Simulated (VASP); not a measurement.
## YHfF3: geometry relaxation (part 2 of 2)

YHfF3 (Pm-3m, 5 atoms in the cell); Kohn-Sham DFT of a periodic cell, PBE, VASP PAW PBE potentials, recommended, no spin polarisation (VASP 6.6.1); cutoff 600 eV, 8×8×8 k-mesh, Gaussian smearing of 0.1 eV. The structure was built on a prototype by a generator; it need not be a known phase. It belongs to a series of runs on one base structure; here: perovskite family, tilts a0a0a0 (Pm-3m, No. 221).

Geometry of the input (Å; fractional positions):
```
4.4347  0.0000  0.0000
0.0000  4.4347  0.0000
0.0000  0.0000  4.4347
Y  0.5000  0.5000  0.5000
Hf 0.0000  0.0000  0.0000
F  0.5000  0.0000  0.0000
F  0.0000  0.5000  0.0000
F  0.0000  0.0000  0.5000
```

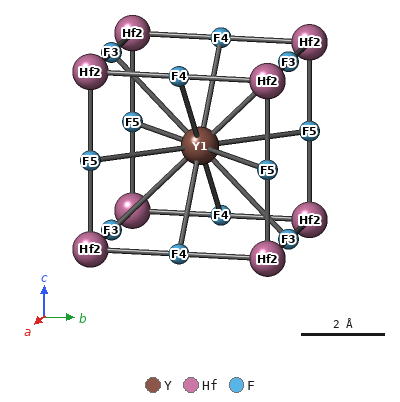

Fig. 1: The geometry at step 1, counting from 0 (ball-and-stick view of the cell of the calculation, seen slightly off an axis; atoms are numbered from 1 in the order of the input).

Parts of OUTCAR, continued:
```
--------------------------------------- Ionic step        1  -------------------------------------------

 number of electron      41.9999974 magnetization

 Free energy of the ion-electron system (eV)
  ---------------------------------------------------
  Ewald energy   TEWEN  =     -2761.98809951
  -Hartree energ DENC   =     -1026.65032573
  -exchange      EXHF   =         0.00000000
  -V(xc)+E(xc)   XCENC  =       174.62111850
  PAW double counting   =      4120.15919066    -4108.38367362
  entropy T*S    EENTRO =        -0.04289358
  eigenvalues    EBANDS =      -541.63363775
  Solvation  Ediel_sol  =         0.00000000
  ext. energy  EPLUGINS =         0.00000000
  ---------------------------------------------------
  free energy    TOTEN  =       -30.80572324 eV

  energy without entropy =      -30.76282967  energy(sigma->0) =      -30.78427645

------------------------ aborting loop because EDIFF is reached ----------------------------------------

  FORCE on cell =-STRESS in cart. coord.  units (eV):
  Direction    XX          YY          ZZ          XY          YZ          ZX
  --------------------------------------------------------------------------------------
  Ewald    -920.66348  -920.66348  -920.66348     0.00000    -0.00000    -0.00000
  Hartree   342.20405   342.20405   342.20405    -0.00000    -0.00000    -0.00000
  E(xc)    -203.04438  -203.04438  -203.04438    -0.00000    -0.00000     0.00000
  Local     -47.20566   -47.20566   -47.20566     0.00000     0.00000     0.00000
  n-local  -223.57313  -230.34457  -232.58134     4.26771     2.03659     1.56136
  augment    82.75685    82.75685    82.75685     0.00000     0.00000     0.00000
  Kinetic   732.60337   749.72728   759.86787    -5.13278    -2.95880    -1.95121
  Fock        0.00000     0.00000     0.00000     0.00000     0.00000     0.00000
  -------------------------------------------------------------------------------------
  Total       -0.9723793     -0.9723793     -0.9723793     -0.0000000     -0.0000000      0.0000000
  in kB      -17.8626104    -17.8626104    -17.8626104     -0.0000000     -0.0000000      0.0000000
  external PRESSURE =     -17.8626104 kB  Pullay stress =       0.0000000 kB

 VOLUME and BASIS-vectors are now :
 -----------------------------------------------------------------------------
  energy-cutoff  :      600.00
  volume of cell :       87.22
      direct lattice vectors                 reciprocal lattice vectors
     4.434729366  0.000000000  0.000000000     0.225492903  0.000000000  0.000000000
     0.000000000  4.434729366  0.000000000     0.000000000  0.225492903  0.000000000
     0.000000000  0.000000000  4.434729366     0.000000000  0.000000000  0.225492903

 POSITION                                       TOTAL-FORCE (eV/Angst)
 -----------------------------------------------------------------------------------
      2.21736      2.21736      2.21736         0.000000      0.000000      0.000000
      0.00000      0.00000      0.00000         0.000000      0.000000      0.000000
      2.21736      0.00000      0.00000         0.000000      0.000000      0.000000
      0.00000      2.21736      0.00000         0.000000      0.000000      0.000000
      0.00000      0.00000      2.21736         0.000000      0.000000      0.000000
 -----------------------------------------------------------------------------------
    total drift:                                0.000000      0.000000     -0.000000

  FREE ENERGIE OF THE ION-ELECTRON SYSTEM (eV)
  ---------------------------------------------------
  free  energy   TOTEN  =       -30.8057232437 eV

  energy  without entropy=      -30.7628296661  energy(sigma->0) =      -30.78427645

--------------------------------------- Ionic step        2  -------------------------------------------

 number of electron      41.9999958 magnetization

------------------------ aborting loop because EDIFF is reached ----------------------------------------

  FORCE on cell =-STRESS in cart. coord.  units (eV):
  Direction    XX          YY          ZZ          XY          YZ          ZX
  --------------------------------------------------------------------------------------
  Ewald    -929.38298  -929.38298  -929.38298     0.00000     0.00000    -0.00000
  Hartree   337.86060   337.86060   337.86060    -0.00000    -0.00000    -0.00000
  E(xc)    -203.34223  -203.34223  -203.34223    -0.00000     0.00000    -0.00000
  Local     -40.21194   -40.21194   -40.21194    -0.00000     0.00000     0.00000
  n-local  -224.01322  -231.03806  -233.37237     4.34889     2.04956     1.61116
  augment    82.70707    82.70707    82.70707     0.00000    -0.00000     0.00000
  Kinetic   733.74560   751.50057   761.80362    -5.25129    -3.15365    -2.07328
  Fock        0.00000     0.00000     0.00000     0.00000     0.00000     0.00000
  -------------------------------------------------------------------------------------
  Total        0.0804505      0.0804505      0.0804505      0.0000000     -0.0000000      0.0000000
  in kB        1.5202659      1.5202659      1.5202659      0.0000000     -0.0000000      0.0000000
  external PRESSURE =       1.5202659 kB  Pullay stress =       0.0000000 kB

 VOLUME and BASIS-vectors are now :
 -----------------------------------------------------------------------------
  energy-cutoff  :      600.00
  volume of cell :       84.79
      direct lattice vectors                 reciprocal lattice vectors
     4.393122594 -0.000000000  0.000000000     0.227628521  0.000000000  0.000000000
    -0.000000000  4.393122594 -0.000000000     0.000000000  0.227628521  0.000000000
    -0.000000000 -0.000000000  4.393122594    -0.000000000  0.000000000  0.227628521

 POSITION                                       TOTAL-FORCE (eV/Angst)
 -----------------------------------------------------------------------------------
      2.19656      2.19656      2.19656        -0.000000     -0.000000      0.000000
      0.00000      0.00000      0.00000         0.000000      0.000000      0.000000
      2.19656     -0.00000      0.00000         0.000000      0.000000      0.000000
     -0.00000      2.19656     -0.00000         0.000000      0.000000      0.000000
     -0.00000     -0.00000      2.19656        -0.000000     -0.000000      0.000000
 -----------------------------------------------------------------------------------
    total drift:                                0.000000      0.000000     -0.000000

  FREE ENERGIE OF THE ION-ELECTRON SYSTEM (eV)
  ---------------------------------------------------
  free  energy   TOTEN  =       -30.8182684384 eV

  energy  without entropy=      -30.7747846505  energy(sigma->0) =      -30.79652654

--------------------------------------- Ionic step        3  -------------------------------------------

 number of electron      41.9999959 magnetization

 Free energy of the ion-electron system (eV)
  ---------------------------------------------------
  Ewald energy   TEWEN  =     -2786.13024336
  -Hartree energ DENC   =     -1014.60658230
  -exchange      EXHF   =         0.00000000
  -V(xc)+E(xc)   XCENC  =       174.90786397
  PAW double counting   =      4227.72124599    -4215.90012064
  entropy T*S    EENTRO =        -0.04346446
  eigenvalues    EBANDS =      -535.86886576
  Solvation  Ediel_sol  =         0.00000000
  ext. energy  EPLUGINS =         0.00000000
  ---------------------------------------------------
  free energy    TOTEN  =       -30.81837116 eV

  energy without entropy =      -30.77490670  energy(sigma->0) =      -30.79663893

 E-fermi :   5.1730     XC(G=0):  -9.9777     alpha+bet : -9.0116

 val. band max:        5.1706044419   @ k =   0.5000   0.5000   0.2500
 cond. band min:       5.1895320829   @ k =   0.5000   0.1250   0.0000
 fundamental gap:      0.0189276410
 Fermi energy:         5.1729659556

 k-point     1 :       0.0000    0.0000    0.0000
  band No.  band energies     occupation
      1     -39.2370      2.00000
      2     -27.9458      2.00000
      3     -27.9458      2.00000
      4     -27.9458      2.00000
      5     -21.9495      2.00000
      6     -21.7368      2.00000
      7     -21.7368      2.00000
      8     -19.2000      2.00000
      9     -19.2000      2.00000
     10     -19.2000      2.00000
     11      -3.7034      2.00000
     12      -3.7034      2.00000
     13      -3.7034      2.00000
     14      -2.8373      2.00000
     15      -2.8373      2.00000
     16      -2.8373      2.00000
     17      -2.8058      2.00000
     18      -2.8058      2.00000
     19      -2.8058      2.00000
     20       2.2899      2.00000
     21       4.4411      2.00000
     22       4.4411      2.00000
     23       4.4411      2.00000
     24       4.6598      2.00000
     25       4.6598      2.00000

 k-point     2 :       0.1250    0.0000    0.0000
  band No.  band energies     occupation
      1     -39.2368      2.00000
      2     -27.9721      2.00000
      3     -27.9456      2.00000
      4     -27.9456      2.00000
      5     -21.9287      2.00000
      6     -21.7363      2.00000
      7     -21.6940      2.00000
      8     -19.1995      2.00000
      9     -19.1995      2.00000
     10     -19.1980      2.00000
     11      -3.8545      2.00000
     12      -3.6953      2.00000
     13      -3.6953      2.00000
     14      -2.9660      2.00000
     15      -2.8863      2.00000
     16      -2.8863      2.00000
     17      -2.8653      2.00000
     18      -2.8202      2.00000
     19      -2.8202      2.00000
     20       2.5338      2.00000
     21       4.5049      2.00000
     22       4.5897      2.00000
     23       4.5897      2.00000
     24       4.7608      2.00000
     25       4.7817      2.00000

 k-point     3 :       0.2500    0.0000    0.0000
  band No.  band energies     occupation
      1     -39.2363      2.00000
      2     -28.0339      2.00000
      3     -27.9449      2.00000
      4     -27.9449      2.00000
      5     -21.9084      2.00000
      6     -21.7352      2.00000
      7     -21.5601      2.00000
      8     -19.1983      2.00000
      9     -19.1983      2.00000
     10     -19.1930      2.00000
     11      -4.2795      2.00000
     12      -3.6704      2.00000
     13      -3.6704      2.00000
     14      -3.2275      2.00000
     15      -3.0212      2.00000
     16      -3.0212      2.00000
     17      -2.9323      2.00000
     18      -2.8402      2.00000
     19      -2.8402      2.00000
     20       3.1592      2.00000
     21       4.6822      2.00000
     22       4.9817      1.99315
     23       4.9818      1.99315
     24       5.0158      1.97377
     25       5.0648      1.87377

 k-point     4 :       0.3750    0.0000    0.0000
  band No.  band energies     occupation
      1     -39.2358      2.00000
      2     -28.0934      2.00000
      3     -27.9442      2.00000
      4     -27.9442      2.00000
      5     -21.9060      2.00000
      6     -21.7340      2.00000
      7     -21.4075      2.00000
      8     -19.1971      2.00000
      9     -19.1971      2.00000
     10     -19.1880      2.00000
     11      -4.7323      2.00000
     12      -3.6311      2.00000
     13      -3.6311      2.00000
     14      -3.3952      2.00000
     15      -3.1672      2.00000
     16      -3.1672      2.00000
     17      -2.9967      2.00000
     18      -2.8581      2.00000
     19      -2.8581      2.00000
     20       3.9610      2.00000
     21       4.9149      1.99974
     22       5.2542      0.25071
     23       5.2923      0.09150
     24       5.4794      0.00001
     25       5.4794      0.00001

 k-point     5 :       0.5000    0.0000    0.0000
  band No.  band energies     occupation
      1     -39.2356      2.00000
      2     -28.1175      2.00000
      3     -27.9439      2.00000
      4     -27.9439      2.00000
      5     -21.9070      2.00000
      6     -21.7336      2.00000
      7     -21.3419      2.00000
      8     -19.1966      2.00000
      9     -19.1966      2.00000
     10     -19.1860      2.00000
     11      -4.9186      2.00000
     12      -3.6058      2.00000
     13      -3.6058      2.00000
     14      -3.4513      2.00000
     15      -3.2353      2.00000
     16      -3.2353      2.00000
     17      -3.0229      2.00000
     18      -2.8654      2.00000
     19      -2.8654      2.00000
     20       4.5084      2.00000
     21       5.0435      1.93286
     22       5.1396      1.36318
     23       5.4159      0.00059
     24       5.7944      0.00000
     25       5.7944      0.00000

 [... the levels of 18 k-points are left out ...]

 k-point    24 :       0.5000    0.3750    0.1250
  band No.  band energies     occupation
      1     -39.2342      2.00000
      2     -28.1160      2.00000
      3     -28.0916      2.00000
      4     -27.9686      2.00000
      5     -21.7418      2.00000
      6     -21.4186      2.00000
      7     -21.3518      2.00000
      8     -19.2092      2.00000
      9     -19.2070      2.00000
     10     -19.1967      2.00000
     11      -5.0427      2.00000
     12      -4.5988      2.00000
     13      -4.1829      2.00000
     14      -3.6850      2.00000
     15      -3.5578      2.00000
     16      -3.4720      2.00000
     17      -2.8822      2.00000
     18      -2.8741      2.00000
     19      -2.4636      2.00000
     20       5.0749      1.83455
     21       5.3684      0.00570
     22       5.4012      0.00125
     23       5.4443      0.00012
     24       6.3920      0.00000
     25       6.7293      0.00000

 [... further k-points ...]

------------------------ aborting loop because EDIFF is reached ----------------------------------------

  FORCE on cell =-STRESS in cart. coord.  units (eV):
  Direction    XX          YY          ZZ          XY          YZ          ZX
  --------------------------------------------------------------------------------------
  Ewald    -928.71087  -928.71087  -928.71087    -0.00000     0.00000     0.00000
  Hartree   338.20217   338.20217   338.20217    -0.00000    -0.00000    -0.00000
  E(xc)    -203.31931  -203.31931  -203.31931     0.00000    -0.00000    -0.00000
  Local     -40.73907   -40.73907   -40.73907     0.00000     0.00000     0.00000
  n-local  -224.01073  -231.01349  -233.33711     4.34382     2.04990     1.60731
  augment    82.70529    82.70529    82.70529    -0.00000    -0.00000    -0.00000
  Kinetic   733.69205   751.39221   761.67326    -5.24395    -3.13996    -2.06348
  Fock        0.00000     0.00000     0.00000     0.00000     0.00000     0.00000
  -------------------------------------------------------------------------------------
  Total        0.0065523      0.0065523      0.0065523     -0.0000000      0.0000000     -0.0000000
  in kB        0.1235491      0.1235491      0.1235491     -0.0000000      0.0000000     -0.0000000
  external PRESSURE =       0.1235491 kB  Pullay stress =       0.0000000 kB

 VOLUME and BASIS-vectors are now :
 -----------------------------------------------------------------------------
  energy-cutoff  :      600.00
  volume of cell :       84.97
      direct lattice vectors                 reciprocal lattice vectors
     4.396301918 -0.000000000  0.000000000     0.227463905  0.000000000  0.000000000
    -0.000000000  4.396301918 -0.000000000     0.000000000  0.227463905  0.000000000
    -0.000000000 -0.000000000  4.396301918    -0.000000000  0.000000000  0.227463905

 POSITION                                       TOTAL-FORCE (eV/Angst)
 -----------------------------------------------------------------------------------
      2.19815      2.19815      2.19815        -0.000000     -0.000000      0.000000
      0.00000      0.00000      0.00000         0.000000      0.000000      0.000000
      2.19815     -0.00000      0.00000         0.000000      0.000000      0.000000
     -0.00000      2.19815     -0.00000         0.000000      0.000000      0.000000
     -0.00000     -0.00000      2.19815        -0.000000     -0.000000      0.000000
 -----------------------------------------------------------------------------------
    total drift:                                0.000000      0.000000     -0.000000

  FREE ENERGIE OF THE ION-ELECTRON SYSTEM (eV)
  ---------------------------------------------------
  free  energy   TOTEN  =       -30.8183711563 eV

  energy  without entropy=      -30.7749067010  energy(sigma->0) =      -30.79663893

 reached required accuracy - stopping structural energy minimisation
```

CONTCAR:
```
YHfF3
   1.00000000000000
     4.3963019181782981   -0.0000000000000000    0.0000000000000000
    -0.0000000000000000    4.3963019181782981   -0.0000000000000000
    -0.0000000000000000   -0.0000000000000000    4.3963019181782981
  Y               Hf              F
     1     1     3
Direct
     0.5000000000000000    0.5000000000000000    0.5000000000000000
     0.0000000000000000    0.0000000000000000    0.0000000000000000
     0.5000000000000000    0.0000000000000000    0.0000000000000000
     0.0000000000000000    0.5000000000000000    0.0000000000000000
     0.0000000000000000    0.0000000000000000    0.5000000000000000

  0.00000000E+00  0.00000000E+00  0.00000000E+00
  0.00000000E+00  0.00000000E+00  0.00000000E+00
  0.00000000E+00  0.00000000E+00  0.00000000E+00
  0.00000000E+00  0.00000000E+00  0.00000000E+00
  0.00000000E+00  0.00000000E+00  0.00000000E+00
```

Trajectory as extended XYZ (Å, eV, eV/Å), 3 frames, from step=0 to step=2:
```
5
Lattice="4.4347 0.0000 0.0000 0.0000 4.4347 0.0000 0.0000 0.0000 4.4347" Properties=species:S:1:pos:R:3:forces:R:3 step=0 energy=-30.80572
Y     2.2174    2.2174    2.2174    0.0000   0.0000   0.0000
Hf    0.0000    0.0000    0.0000    0.0000   0.0000   0.0000
F     2.2174    0.0000    0.0000    0.0000   0.0000   0.0000
F     0.0000    2.2174    0.0000    0.0000   0.0000   0.0000
F     0.0000    0.0000    2.2174    0.0000   0.0000   0.0000
5
Lattice="4.3931 -0.0000 0.0000 -0.0000 4.3931 -0.0000 -0.0000 -0.0000 4.3931" Properties=species:S:1:pos:R:3:forces:R:3 step=1 energy=-30.81827
Y     2.1966    2.1966    2.1966    0.0000   0.0000   0.0000
Hf    0.0000    0.0000    0.0000    0.0000   0.0000   0.0000
F     2.1966    0.0000    0.0000    0.0000   0.0000   0.0000
F     0.0000    2.1966    0.0000    0.0000   0.0000   0.0000
F     0.0000    0.0000    2.1966    0.0000   0.0000   0.0000
5
Lattice="4.3963 -0.0000 0.0000 -0.0000 4.3963 -0.0000 -0.0000 -0.0000 4.3963" Properties=species:S:1:pos:R:3:forces:R:3 step=2 energy=-30.81837
Y     2.1982    2.1982    2.1982    0.0000   0.0000   0.0000
Hf    0.0000    0.0000    0.0000    0.0000   0.0000   0.0000
F     2.1982    0.0000    0.0000    0.0000   0.0000   0.0000
F     0.0000    2.1982    0.0000    0.0000   0.0000   0.0000
F     0.0000    0.0000    2.1982    0.0000   0.0000   0.0000
```

Results in brief:

- outcome: converged
- space group (tolerance 0.01 Å): Pm-3m (221)
- electrons treated: 42
- free energy: −30.8184 eV
- Fermi energy: 5.173 eV
- gap on the k-point mesh: none (metallic)
- pressure: 0.01 GPa
- final volume: 84.97 Å³
- largest force (length of the vector) at the end: under 0.001 eV/Å
- final cell: a = 4.396 Å, b = 4.396 Å, c = 4.396 Å, α = 90.00°, β = 90.00°, γ = 90.00°
- hardware: 1 thread of AMD EPYC (Zen 3), 64 GiB of memory available, shared host
- wall time: 5.7 min
- peak memory: 0.27 GiB

Remarks:

Spin–orbit coupling is left out, which matters for Hf.

Follow-up:

There is a warning in the output of the VASP run above:

```
Your highest band is occupied at some k-points! Unless you are
performing a calculation for an insulator or semiconductor, without
unoccupied bands, you have included TOO FEW BANDS!! Please increase
the parameter NBANDS in file INCAR to ensure that the highest band
is unoccupied at all k-points. It is always recommended to include
a few unoccupied bands to accelerate the convergence of
molecular-dynamics runs (even for insulators or semiconductors),
since the presence of unoccupied bands improves wavefunction
prediction and helps to suppress 'band-crossings'.
```

With 25 bands the highest one wasn't always empty. A run without an empty band can't tell whether further states should be occupied, and if they should, its results are off.

So the calculation was run again with this line in the INCAR, all else as before:

```
NBANDS = 35
```

The warning no longer appears.

|  | first run | second run |
| --- | --- | --- |
| energy per atom, σ → 0 (eV) | -6.1593 | -6.1593 |
| relaxed volume per atom (Å³) | 16.99 | 16.99 |
| relaxed length of the first cell vector (Å) | 4.396 | 4.396 |

Here the values hardly move, which could only be known by checking.

Both runs used VASP 6.6.1, the later one in a build with local bug fixes. The second took 251 s on one core of an Intel Xeon Platinum 8375C, on a shared host.

Launch command:

```sh
cat potpaw_PBE.64/Y_sv/POTCAR potpaw_PBE.64/Hf_pv/POTCAR potpaw_PBE.64/F/POTCAR > POTCAR
mpirun -np 1 vasp_std > vasp.out
```
